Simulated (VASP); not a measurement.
Run report: Si₃C, potential calculation (part 2 of 2)

Continued. System: Si₃C (interface cell, 16 atoms in the cell). Method: Kohn-Sham DFT of a periodic cell, LDA, VASP PAW LDA potentials, recommended, no spin polarisation (VASP 6.6.1); cutoff 220 eV, 3×2×1 k-mesh, Gaussian smearing of 0.05 eV. 

Geometry of the input (Å; fractional positions):
```
3.4640  0.0000  0.0000
0.0000  4.8988  0.0000
0.0000  0.0000  13.7568
Si 0.0000  0.0411  0.0168
Si 0.5000  0.5434  0.1830
Si 0.0000  0.2524  0.1651
Si 0.5000  0.7464  0.0345
Si 0.0000  0.0433  0.3123
Si 0.5000  0.5411  0.4786
Si 0.0000  0.2462  0.4609
Si 0.5000  0.7523  0.3302
Si 0.0000  0.9592  0.5939
Si 0.5000  0.4752  0.6949
Si 0.0000  0.9751  0.8006
Si 0.5000  0.4590  0.9016
C  0.0000  0.2372  0.6933
C  0.5000  0.7453  0.5938
C  0.0000  0.2454  0.9017
C  0.5000  0.7372  0.8022
```

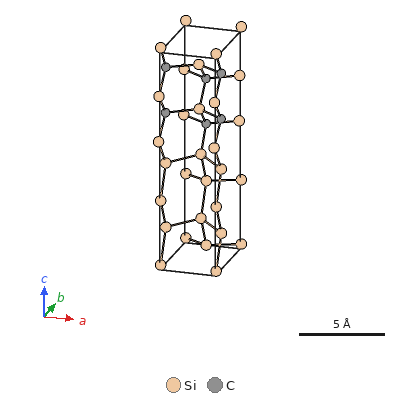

Figure 1. The input geometry (ball-and-stick view of the cell of the calculation, seen at an oblique angle). An atom can appear more than once, as a periodic image.

## Parts of OUTCAR, continued
```
 number of electron      64.0000007 magnetization

 Free energy of the ion-electron system (eV)
  ---------------------------------------------------
  ext. energy  EPLUGINS =         0.00000000
  ---------------------------------------------------
  free energy    TOTEN  =      -108.21920830 eV

  energy without entropy =     -108.21920830  energy(sigma->0) =     -108.21920830

 E-fermi :   8.0017     XC(G=0): -10.5381

 val. band max:        7.7810463897   @ k =   0.0000   0.0000   0.0000
 cond. band min:       8.2325861752   @ k =   0.0000   0.0000   0.0000
 fundamental gap:      0.4515397856
 Fermi energy:         8.0017238718

 k-point     1 :       0.0000    0.0000    0.0000
  band No.  band energies     occupation
      1      -7.5662      2.00000
      2      -6.5466      2.00000
      3      -5.3276      2.00000
      4      -4.4204      2.00000
      5      -3.9805      2.00000
      6      -3.5771      2.00000
      7      -2.0532      2.00000
      8      -1.3089      2.00000
      9      -0.9353      2.00000
     10      -0.5019      2.00000
     11      -0.0046      2.00000
     12       1.1864      2.00000
     13       1.4388      2.00000
     14       1.7988      2.00000
     15       1.9440      2.00000
     16       2.9011      2.00000
     17       2.9718      2.00000
     18       3.0181      2.00000
     19       3.7038      2.00000
     20       3.9737      2.00000
     21       4.3868      2.00000
     22       4.6323      2.00000
     23       5.0415      2.00000
     24       5.2832      2.00000
     25       5.3813      2.00000
     26       5.7945      2.00000
     27       5.9698      2.00000
     28       6.6999      2.00000
     29       6.8414      2.00000
     30       6.9697      2.00000
     31       7.5187      2.00000
     32       7.7810      2.00000
     33       8.2326      0.00000
     34       8.3763      0.00000
     35       8.5188      0.00000
     36       9.1587      0.00000
     37       9.4681      0.00000
     38      10.1268      0.00000
     39      10.2777      0.00000
     40      10.2792      0.00000
     41      10.7245      0.00000
     42      11.0625      0.00000
     43      11.2819      0.00000
     44      11.7502      0.00000

 k-point     2 :       0.3333    0.0000    0.0000
  band No.  band energies     occupation
      1      -6.5514      2.00000
      2      -5.6047      2.00000
      3      -4.3937      2.00000
      4      -4.2683      2.00000
      5      -3.6058      2.00000
      6      -2.5144      2.00000
      7      -1.6321      2.00000
      8      -0.9472      2.00000
      9      -0.5797      2.00000
     10      -0.2415      2.00000
     11       0.1981      2.00000
     12       0.3314      2.00000
     13       0.6557      2.00000
     14       1.3442      2.00000
     15       1.8588      2.00000
     16       2.3109      2.00000
     17       2.6335      2.00000
     18       2.8013      2.00000
     19       2.8337      2.00000
     20       3.1346      2.00000
     21       3.4113      2.00000
     22       3.4918      2.00000
     23       3.6178      2.00000
     24       3.9284      2.00000
     25       4.0555      2.00000
     26       4.2212      2.00000
     27       4.8016      2.00000
     28       4.8162      2.00000
     29       5.0245      2.00000
     30       5.4402      2.00000
     31       5.4677      2.00000
     32       6.6820      2.00000
     33       8.5939      0.00000
     34       8.6737      0.00000
     35       8.7520      0.00000
     36       8.7597      0.00000
     37       8.8406      0.00000
     38       9.7408      0.00000
     39       9.8266      0.00000
     40      10.3315      0.00000
     41      10.4110      0.00000
     42      10.8705      0.00000
     43      11.1095      0.00000
     44      11.2187      0.00000

 k-point     3 :       0.0000    0.5000    0.0000
  band No.  band energies     occupation
      1      -6.4757      2.00000
      2      -6.4736      2.00000
      3      -5.3665      2.00000
      4      -5.3655      2.00000
      5      -3.8169      2.00000
      6      -3.8155      2.00000
      7      -3.0107      2.00000
      8      -3.0101      2.00000
      9      -0.8848      2.00000
     10      -0.8843      2.00000
     11       1.1972      2.00000
     12       1.1977      2.00000
     13       1.3929      2.00000
     14       1.3939      2.00000
     15       2.9245      2.00000
     16       2.9249      2.00000
     17       3.8423      2.00000
     18       3.8471      2.00000
     19       4.5112      2.00000
     20       4.5127      2.00000
     21       4.8014      2.00000
     22       4.8038      2.00000
     23       5.0309      2.00000
     24       5.0330      2.00000
     25       5.7436      2.00000
     26       5.7444      2.00000
     27       6.4628      2.00000
     28       6.4634      2.00000
     29       6.6891      2.00000
     30       6.6906      2.00000
     31       7.1332      2.00000
     32       7.1348      2.00000
     33       8.6414      0.00000
     34       8.6424      0.00000
     35       9.4212      0.00000
     36       9.4233      0.00000
     37       9.6926      0.00000
     38       9.6940      0.00000
     39      10.4960      0.00000
     40      10.4967      0.00000
     41      11.2762      0.00000
     42      11.2858      0.00000
     43      11.5116      0.00000
     44      11.5808      0.00000

 k-point     4 :       0.3333    0.5000    0.0000
  band No.  band energies     occupation
      1      -5.6807      2.00000
      2      -5.6786      2.00000
      3      -4.6187      2.00000
      4      -4.6179      2.00000
      5      -2.7069      2.00000
      6      -2.7055      2.00000
      7      -1.8714      2.00000
      8      -1.8706      2.00000
      9      -0.5613      2.00000
     10      -0.5589      2.00000
     11      -0.3110      2.00000
     12      -0.3097      2.00000
     13       0.7253      2.00000
     14       0.7255      2.00000
     15       1.4811      2.00000
     16       1.4817      2.00000
     17       2.5330      2.00000
     18       2.5340      2.00000
     19       2.8205      2.00000
     20       2.8213      2.00000
     21       3.0824      2.00000
     22       3.0829      2.00000
     23       3.8939      2.00000
     24       3.8943      2.00000
     25       4.8645      2.00000
     26       4.8659      2.00000
     27       5.3854      2.00000
     28       5.3865      2.00000
     29       5.8335      2.00000
     30       5.8348      2.00000
     31       6.2010      2.00000
     32       6.2013      2.00000
     33       9.5383      0.00000
     34       9.5403      0.00000
     35       9.9991      0.00000
     36       9.9996      0.00000
     37      10.5180      0.00000
     38      10.5189      0.00000
     39      10.8834      0.00000
     40      10.8841      0.00000
     41      11.1560      0.00000
     42      11.1569      0.00000
     43      11.9559      0.00000
     44      11.9824      0.00000

------------------------ aborting loop because EDIFF is reached ----------------------------------------

  FORCE on cell =-STRESS in cart. coord.  units (eV):
  Direction    XX          YY          ZZ          XY          YZ          ZX
  --------------------------------------------------------------------------------------
  -------------------------------------------------------------------------------------
  Total      -18.1559093    -25.4646650     -0.7617708      0.0000000     -0.0113918      0.0000000
  in kB     -124.6055084   -174.7661036     -5.2280962      0.0000000     -0.0781829      0.0000000
  external PRESSURE =    -101.5332361 kB  Pullay stress =       0.0000000 kB

 VOLUME and BASIS-vectors are now :
 -----------------------------------------------------------------------------
  energy-cutoff  :      220.00
  volume of cell :      233.45
      direct lattice vectors                 reciprocal lattice vectors
     3.464008506  0.000000000  0.000000000     0.288682894  0.000000000  0.000000000
     0.000000000  4.898847810  0.000000000     0.000000000  0.204129632  0.000000000
     0.000000000  0.000000000 13.756832477     0.000000000  0.000000000  0.072691152

 POSITION                                       TOTAL-FORCE (eV/Angst)
 -----------------------------------------------------------------------------------
      0.00000      0.20137      0.23058         0.000000     -0.005221      0.035431
      1.73200      2.66210      2.51791         0.000000      0.011662      0.002883
      0.00000      1.23671      2.27162         0.000000     -0.008481      0.013411
      1.73200      3.65649      0.47449         0.000000     -0.010065      0.001071
      0.00000      0.21231      4.29612         0.000000      0.011134      0.003525
      1.73200      2.65075      6.58449         0.000000     -0.002398     -0.021741
      0.00000      1.20627      6.34026         0.000000     -0.005841      0.000905
      1.73200      3.68529      4.54291         0.000000     -0.001744     -0.010932
      0.00000      4.69921      8.16997         0.000000     -0.009923     -0.022637
      1.73200      2.32805      9.55987         0.000000     -0.011447     -0.006077
      0.00000      4.77665     11.01387         0.000000      0.000347      0.001256
      1.73200      2.24878     12.40345         0.000000     -0.001470      0.017354
      0.00000      1.16213      9.53793         0.000000     -0.000072     -0.006967
      1.73200      3.65127      8.16892         0.000000      0.017569      0.015346
      0.00000      1.20202     12.40435         0.000000      0.016037     -0.030205
      1.73200      3.61138     11.03579         0.000000     -0.000087      0.007375
 -----------------------------------------------------------------------------------
    total drift:                               -0.000000     -0.000885     -0.000256

  FREE ENERGIE OF THE ION-ELECTRON SYSTEM (eV)
  ---------------------------------------------------
  free  energy   TOTEN  =      -108.2192083045 eV

  energy  without entropy=     -108.2192083044  energy(sigma->0) =     -108.21920830
```

## CONTCAR
```
Si3C
   1.00000000000000
     3.4640085064999999    0.0000000000000000    0.0000000000000000
     0.0000000000000000    4.8988478100000004    0.0000000000000000
     0.0000000000000000    0.0000000000000000   13.7568324770999997
  Si              C
    12     4
Direct
     0.0000000000000000    0.0411053785760203    0.0167614527434452
     0.5000000000000000    0.5434131046696109    0.1830297000483938
     0.0000000000000000    0.2524489188532613    0.1651264655456188
     0.5000000000000000    0.7463977727178701    0.0344909765144479
     0.0000000000000000    0.0433382828253457    0.3122902032503063
     0.5000000000000000    0.5410968202830659    0.4786339355603744
     0.0000000000000000    0.2462363006019999    0.4608805924374053
     0.5000000000000000    0.7522773783378582    0.3302293382499215
     0.0000000000000000    0.9592488230769760    0.5938845511325113
     0.5000000000000000    0.4752244348502259    0.6949182764989814
     0.0000000000000000    0.9750562600057862    0.8006107347309239
     0.5000000000000000    0.4590417612692548    0.9016207444074382
     0.0000000000000000    0.2372248491933817    0.6933233221876094
     0.5000000000000000    0.7453331319986063    0.5938081881943731
     0.0000000000000000    0.2453680615937373    0.9016867707229679
     0.5000000000000000    0.7371887211469996    0.8022040085752593

  0.00000000E+00  0.00000000E+00  0.00000000E+00
  0.00000000E+00  0.00000000E+00  0.00000000E+00
  0.00000000E+00  0.00000000E+00  0.00000000E+00
  0.00000000E+00  0.00000000E+00  0.00000000E+00
  0.00000000E+00  0.00000000E+00  0.00000000E+00
  0.00000000E+00  0.00000000E+00  0.00000000E+00
  0.00000000E+00  0.00000000E+00  0.00000000E+00
  0.00000000E+00  0.00000000E+00  0.00000000E+00
  0.00000000E+00  0.00000000E+00  0.00000000E+00
  0.00000000E+00  0.00000000E+00  0.00000000E+00
  0.00000000E+00  0.00000000E+00  0.00000000E+00
  0.00000000E+00  0.00000000E+00  0.00000000E+00
  0.00000000E+00  0.00000000E+00  0.00000000E+00
  0.00000000E+00  0.00000000E+00  0.00000000E+00
  0.00000000E+00  0.00000000E+00  0.00000000E+00
  0.00000000E+00  0.00000000E+00  0.00000000E+00
```

## Results in brief

| quantity | value |
| --- | --- |
| outcome | converged |
| electrons treated | 64 |
| free energy | −108.2192 eV |
| gap on the k-point mesh | 0.45 eV |
| largest force (length of the vector) | 0.036 eV/Å |
| wall time | 4.9 s (CPU time 31 s) |
| peak memory | 0.1 GiB |

The mesh needn't hold the band edges, so the true gap of this method can differ. The k-point mesh may be coarse for a cell of this size, so the results may not be converged.

Hardware: 8 MPI ranks of AMD EPYC 7R13 (Zen 3). The host was shared with other jobs.

A second look at the settings:

A setting needs another look in the VASP run above. ENCUT = 220 eV lies below the default cutoff (ENMAX) of the C potential. An incomplete basis shows most in the stress, where it acts as a false pressure (Pulay stress), and so also in a relaxed cell. The usual choice for stresses is about 1.3 times the largest ENMAX.

So the calculation was run again with this line in the INCAR, all else as before:

```
ENCUT = 520
```

|  | first run | second run |
| --- | --- | --- |
| pressure (GPa) | -10.15 | -2.47 |
| gap on the k mesh (eV) | 0.45 | 0.45 |
| largest force on an atom (eV/Å) | 0.036 | 0.111 |

With the change the pressure rises by 7.68 GPa and the largest force rises by 0.075 eV/Å. As far as this setting goes, the second run's values are the better ones. The other settings and the input cell are as before, and weren't tested.

Both runs used VASP 6.6.1, the later one in a build with local bug fixes that don't change this comparison. The second took 40 s on one core of an Intel Xeon 6975P-C, on a shared host.

Launch command:

```sh
cat potpaw_LDA.64/Si/POTCAR potpaw_LDA.64/C/POTCAR > POTCAR
mpirun -np 8 vasp_std > vasp.out
```
